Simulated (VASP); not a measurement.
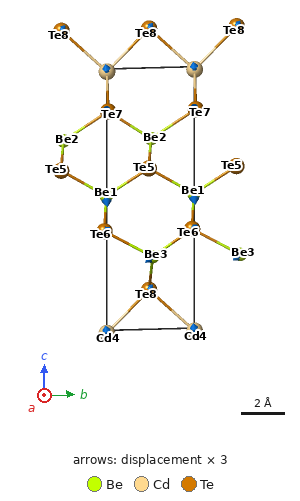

A relaxation of solid Be3CdTe4 (a generated structure, set up in P1). The starting structure is drawn; blue arrows show the displacements (the part carried along by the change of the cell is left out), magnified 3 times.

The picture is a ball-and-stick view of the cell of the calculation, seen along the a axis.

The run lets cell and atoms move.

These are results of Kohn-Sham DFT of a periodic cell, PBE, VASP PAW PBE potentials, recommended (VASP 6.6.1), not measurements.

The input:
```
SYSTEM = Be3CdTe4
PREC = Normal
ENCUT = 520
EDIFF = 1E-5
ISMEAR = 0
SIGMA = 0.05
LREAL = Auto
LASPH = .TRUE.
NELM = 80
ALGO = Fast
ISIF = 3
LWAVE = .FALSE.
LCHARG = .FALSE.
GGA = PE
IBRION = 2
NSW = 110
EDIFFG = -0.03
ISYM = 0
```

Command:
```bash
cat potpaw_PBE.64/Be/POTCAR potpaw_PBE.64/Cd/POTCAR potpaw_PBE.64/Te/POTCAR > POTCAR
mpirun -np 1 vasp_std > vasp.out
```

### What happened in the run?

The energy falls by 0.701 eV per cell of the calculation in 18 geometry steps. The largest force component goes from 1.5 to 0.014 eV/Å. The pressure goes from 1.30 to 0.02 GPa. The largest move relative to the cell is that of Be1, 0.21 Å along [3 0 −2]. By element the largest moves are Be 0.21 Å, Te 0.17 Å, Cd 0.14 Å. The volume changes by +0.3 %, with a 4.133 → 4.148 Å (+0.4 %), b 4.086 → 4.149 Å (+1.6 %), c 12.188 → 11.989 Å (−1.6 %), α 88.5° → 90.0°, β 90.7° → 90.0°, γ 90.7° → 90.1°. Among the contacts that change: Be3–Te6 2.247 → 2.492 Å, Be1–Te6 2.728 → 2.488 Å, Cd4–Te7 2.609 → 2.817 Å, Cd4–Te7 (another image) 2.959 → 2.812 Å. Among the angles between lasting bonds that change: Te6–Be1–Te6 102.5° → 113.0°, Be1–Te6–Be1 102.5° → 113.0°, Te8–Be3–Te8 105.9° → 114.3°. The space group stays P1 (No. 1). It ran on 1 thread of Intel(R) Xeon(R) Platinum 8375C CPU @ 2.90GHz (Ice Lake), on a shared host.

Time and hardware: the PBE cell relaxation behind this (8 atoms in its input) took 12 min on one MPI rank of Intel Xeon Platinum 8375C (Ice Lake). The machine was shared, so the time is rough.

Checking the settings:

The output of the VASP run above holds a warning:

```
You have a (more or less) 'small supercell' and for smaller cells
it is recommended to use the reciprocal-space projection scheme!
The real-space optimization is not efficient for small cells and it
is also less accurate ...
Therefore, set LREAL=.FALSE. in the INCAR file.
```

LREAL = Auto evaluates the projectors on a real-space grid. That approximation is meant to save time in large cells, and LREAL = .FALSE. avoids its error.

So the calculation was run again with this line in the INCAR, all else as before:

```
LREAL = .FALSE.
```

The warning no longer appears.

|  | first run | second run |
| --- | --- | --- |
| relaxed length of the first cell vector (Å) | 4.148 | 4.149 |
| relaxed length of the second cell vector (Å) | 4.149 | 4.150 |
| relaxed length of the third cell vector (Å) | 11.989 | 12.009 |

Here the values hardly move, which could only be known by checking. The table's cell vectors are those of the input file, which needn't be the axes named or drawn above.

Both runs used VASP 6.6.1, the later one in a build with local bug fixes. The second took 292 s on one core of an Intel Xeon 6975P-C, on a shared host.
